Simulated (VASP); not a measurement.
**Geometry relaxation of ZnCd3Se3S (part 5 of 5)**

Continued. System: ZnCd3Se3S (8 atoms in the cell). Method: Kohn-Sham DFT of a periodic cell, PBE, VASP PAW PBE potentials, recommended, no spin polarisation (VASP 6.6.1); cutoff 520 eV, 6×6×2 k-mesh, Gaussian smearing of 0.15 eV. The structure was built on a prototype by a generator; it need not be a known phase.

Geometry of the input (Å; fractional positions):
```
4.0656  0.0179  -0.0008
-2.0173  3.5629  0.0876
-0.0028  0.3328  14.0290
Zn 0.9706  0.0018  0.9865
Cd 0.7343  0.3222  0.4972
Cd 0.3276  0.6832  0.7691
Cd 0.3311  0.6736  0.2392
Se 0.5966  0.3001  0.6962
Se 0.9939  0.9736  0.1869
Se 0.3660  0.6994  0.4302
S  0.3191  0.6451  0.9490
```

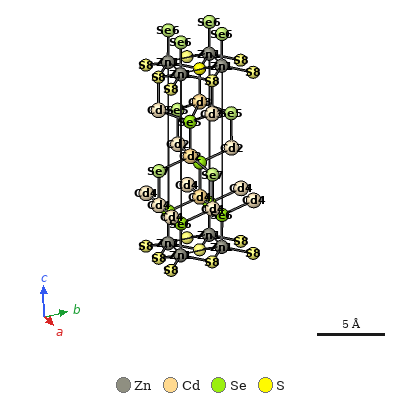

*The geometry at step 31, counting from 0 (ball-and-stick view of the cell of the calculation, seen slightly off an axis; neighbours outside the cell are drawn fainter; atoms are numbered from 1 in the order of the input).*

Trajectory as extended XYZ, continued
```
8
Lattice="4.2457 -0.0019 -0.0023 -2.1256 3.6775 -0.0028 -0.0092 -0.0040 14.0360" Properties=species:S:1:pos:R:3:forces:R:3 step=25 energy=-22.86539
Zn    2.0525    3.6471   13.9371    0.0330  -0.0131   0.0419
Cd    2.1961    1.2205    7.0829   -0.0366   0.0153  -0.0029
Cd   -0.0526    2.4213   10.7645   -0.0206   0.0056  -0.0009
Cd   -0.0030    2.4459    3.3942   -0.0104  -0.0228  -0.0048
Se    2.0714    1.1968    9.7521    0.0256  -0.0063  -0.0329
Se    2.1160    3.6661    2.3833    0.0160   0.0132   0.0052
Se    0.0616    2.4489    6.0635    0.0073  -0.0198   0.0154
S    -0.0518    2.4127   13.3276   -0.0143   0.0279  -0.0210
8
Lattice="4.2441 -0.0016 -0.0028 -2.1245 3.6766 -0.0026 -0.0107 -0.0038 14.0397" Properties=species:S:1:pos:R:3:forces:R:3 step=26 energy=-22.86564
Zn    2.0517    3.6465   13.9415    0.0338  -0.0129   0.0378
Cd    2.1910    1.2188    7.0842   -0.0342   0.0207   0.0037
Cd   -0.0510    2.4207   10.7664   -0.0209   0.0086   0.0065
Cd   -0.0036    2.4462    3.3944   -0.0080  -0.0255   0.0036
Se    2.0722    1.1973    9.7555    0.0260  -0.0107  -0.0436
Se    2.1155    3.6661    2.3844    0.0108   0.0157   0.0004
Se    0.0583    2.4482    6.0648    0.0073  -0.0224   0.0125
S    -0.0523    2.4130   13.3308   -0.0148   0.0266  -0.0208
8
Lattice="4.2410 -0.0007 -0.0053 -2.1222 3.6752 0.0003 -0.0191 0.0024 14.0453" Properties=species:S:1:pos:R:3:forces:R:3 step=28 energy=-22.86702
Zn    2.0494    3.6510   13.9536    0.0216  -0.0019   0.0090
Cd    2.1673    1.2169    7.0854   -0.0043   0.0210   0.0084
Cd   -0.0471    2.4246   10.7699    0.0034   0.0113   0.0166
Cd   -0.0070    2.4487    3.3950    0.0071  -0.0164   0.0250
Se    2.0776    1.2021    9.7588    0.0128  -0.0116  -0.0563
Se    2.1137    3.6705    2.3880   -0.0182   0.0099  -0.0058
Se    0.0434    2.4467    6.0670   -0.0233  -0.0302   0.0002
S    -0.0576    2.4226   13.3344    0.0008   0.0178   0.0030
8
Lattice="4.2410 -0.0006 -0.0059 -2.1221 3.6754 0.0011 -0.0210 0.0044 14.0447" Properties=species:S:1:pos:R:3:forces:R:3 step=29 energy=-22.86727
Zn    2.0491    3.6529   13.9547    0.0187  -0.0020   0.0013
Cd    2.1628    1.2174    7.0850    0.0048   0.0175   0.0062
Cd   -0.0469    2.4263   10.7697    0.0122   0.0095   0.0124
Cd   -0.0077    2.4493    3.3951    0.0085  -0.0145   0.0266
Se    2.0789    1.2034    9.7576    0.0033  -0.0046  -0.0537
Se    2.1134    3.6719    2.3885   -0.0172   0.0058  -0.0062
Se    0.0405    2.4467    6.0669   -0.0341  -0.0253  -0.0002
S    -0.0591    2.4257   13.3335    0.0037   0.0136   0.0136
8
Lattice="4.2439 -0.0016 -0.0038 -2.1244 3.6798 0.0025 -0.0139 0.0139 14.0479" Properties=species:S:1:pos:R:3:forces:R:3 step=31 energy=-22.86821
Zn    2.0643    3.6645   13.9657    0.0114   0.0062  -0.0205
Cd    2.1547    1.2211    7.0884    0.0023  -0.0033  -0.0233
Cd   -0.0332    2.4371   10.7742    0.0171  -0.0006  -0.0031
Cd   -0.0071    2.4536    3.3994   -0.0043  -0.0046   0.0128
Se    2.0942    1.2103    9.7554   -0.0134   0.0071   0.0048
Se    2.1135    3.6797    2.3939    0.0060  -0.0093   0.0045
Se    0.0305    2.4484    6.0690   -0.0323   0.0044   0.0120
S    -0.0510    2.4426   13.3376    0.0133   0.0001   0.0127
8
Lattice="4.2445 -0.0019 -0.0030 -2.1250 3.6806 0.0025 -0.0115 0.0151 14.0488" Properties=species:S:1:pos:R:3:forces:R:3 step=33 energy=-22.86823
Zn    2.0677    3.6662   13.9676    0.0086   0.0099  -0.0198
Cd    2.1549    1.2217    7.0894    0.0019  -0.0049  -0.0272
Cd   -0.0304    2.4386   10.7752    0.0111  -0.0005  -0.0058
Cd   -0.0066    2.4542    3.4003   -0.0076  -0.0020   0.0088
Se    2.0968    1.2112    9.7555   -0.0129   0.0056   0.0119
Se    2.1137    3.6808    2.3949    0.0108  -0.0144   0.0075
Se    0.0296    2.4488    6.0694   -0.0276   0.0103   0.0141
S    -0.0487    2.4449   13.3388    0.0157  -0.0040   0.0106
8
Lattice="4.2404 -0.0021 0.0007 -2.1231 3.6783 0.0005 0.0010 0.0149 14.0484" Properties=species:S:1:pos:R:3:forces:R:3 step=34 energy=-22.86868
Zn    2.0809    3.6640   13.9681    0.0059   0.0085  -0.0082
Cd    2.1564    1.2200    7.0888   -0.0313  -0.0079  -0.0129
Cd   -0.0170    2.4371   10.7746   -0.0020   0.0017   0.0032
Cd   -0.0042    2.4520    3.4020   -0.0108  -0.0053   0.0059
Se    2.1044    1.2106    9.7556    0.0106   0.0072   0.0087
Se    2.1136    3.6777    2.3976    0.0117  -0.0090   0.0002
Se    0.0284    2.4465    6.0701    0.0012   0.0081   0.0005
S    -0.0349    2.4443   13.3396    0.0147  -0.0035   0.0025
8
Lattice="4.2375 0.0001 0.0014 -2.1197 3.6749 -0.0013 0.0031 0.0090 14.0514" Properties=species:S:1:pos:R:3:forces:R:3 step=36 energy=-22.86890
Zn    2.0857    3.6581   13.9687    0.0071   0.0067  -0.0007
Cd    2.1523    1.2164    7.0885   -0.0164  -0.0006   0.0124
Cd   -0.0126    2.4314   10.7761   -0.0077   0.0067   0.0071
Cd   -0.0036    2.4484    3.4030    0.0024  -0.0045   0.0048
Se    2.1066    1.2073    9.7578    0.0116   0.0006  -0.0014
Se    2.1153    3.6744    2.3970   -0.0056  -0.0063  -0.0112
Se    0.0277    2.4430    6.0706   -0.0028  -0.0017  -0.0069
S    -0.0293    2.4375   13.3417    0.0114  -0.0010  -0.0042
```

Key numbers

- outcome: converged
- space group (tolerance 0.01 Å): P1 (1)
- electrons treated: 72
- free energy: −22.8689 eV
- gap on the k-point mesh: 0.48 eV
- pressure: 0.04 GPa
- final volume: 218.82 Å³
- largest force (length of the vector) at the end: 0.021 eV/Å
- final cell: a = 4.238 Å, b = 4.242 Å, c = 14.051 Å, α = 89.99°, β = 89.97°, γ = 119.98°
- hardware: 4 threads of AMD EPYC (Zen 3), 1656 GiB of memory available, shared host
- wall time: 18 min (CPU time 70 min)
- peak memory: 0.35 GiB

Notes

The volume changed by more than 5 % on the plane waves of the start, so the result carries a basis error; a second relaxation from the end is advised.

Follow-up:

There is a warning in the output of the VASP run above:

```
You have a (more or less) 'small supercell' and for smaller cells
it is recommended to use the reciprocal-space projection scheme!
The real-space optimization is not efficient for small cells and it
is also less accurate ...
Therefore, set LREAL=.FALSE. in the INCAR file.
```

LREAL = Auto evaluates the projectors on a real-space grid. That approximation is meant to save time in large cells, and LREAL = .FALSE. avoids its error.

The run was repeated with this line in the INCAR, all else as before:

```
LREAL = .FALSE.
```

The warning no longer appears.

|  | first run | second run |
| --- | --- | --- |
| energy per atom, σ → 0 (eV) | -2.8586 | -2.8586 |
| relaxed volume per atom (Å³) | 27.35 | 27.40 |
| relaxed length of the first cell vector (Å) | 4.238 | 4.245 |
| relaxed length of the second cell vector (Å) | 4.242 | 4.249 |
| relaxed length of the third cell vector (Å) | 14.051 | 14.034 |
| gap on the k mesh (eV) | 0.48 | 0.49 |

Here the values hardly move, which could only be known by checking.

Both runs used VASP 6.6.1, the later one in a build with local bug fixes. The second took 52 min on one core of an Intel Xeon Platinum 8375C, on a shared host.

The calculation was launched with:

```sh
cat potpaw_PBE.64/Zn/POTCAR potpaw_PBE.64/Cd/POTCAR potpaw_PBE.64/Se/POTCAR potpaw_PBE.64/S/POTCAR > POTCAR
mpirun -np 4 vasp_std > vasp.out
```
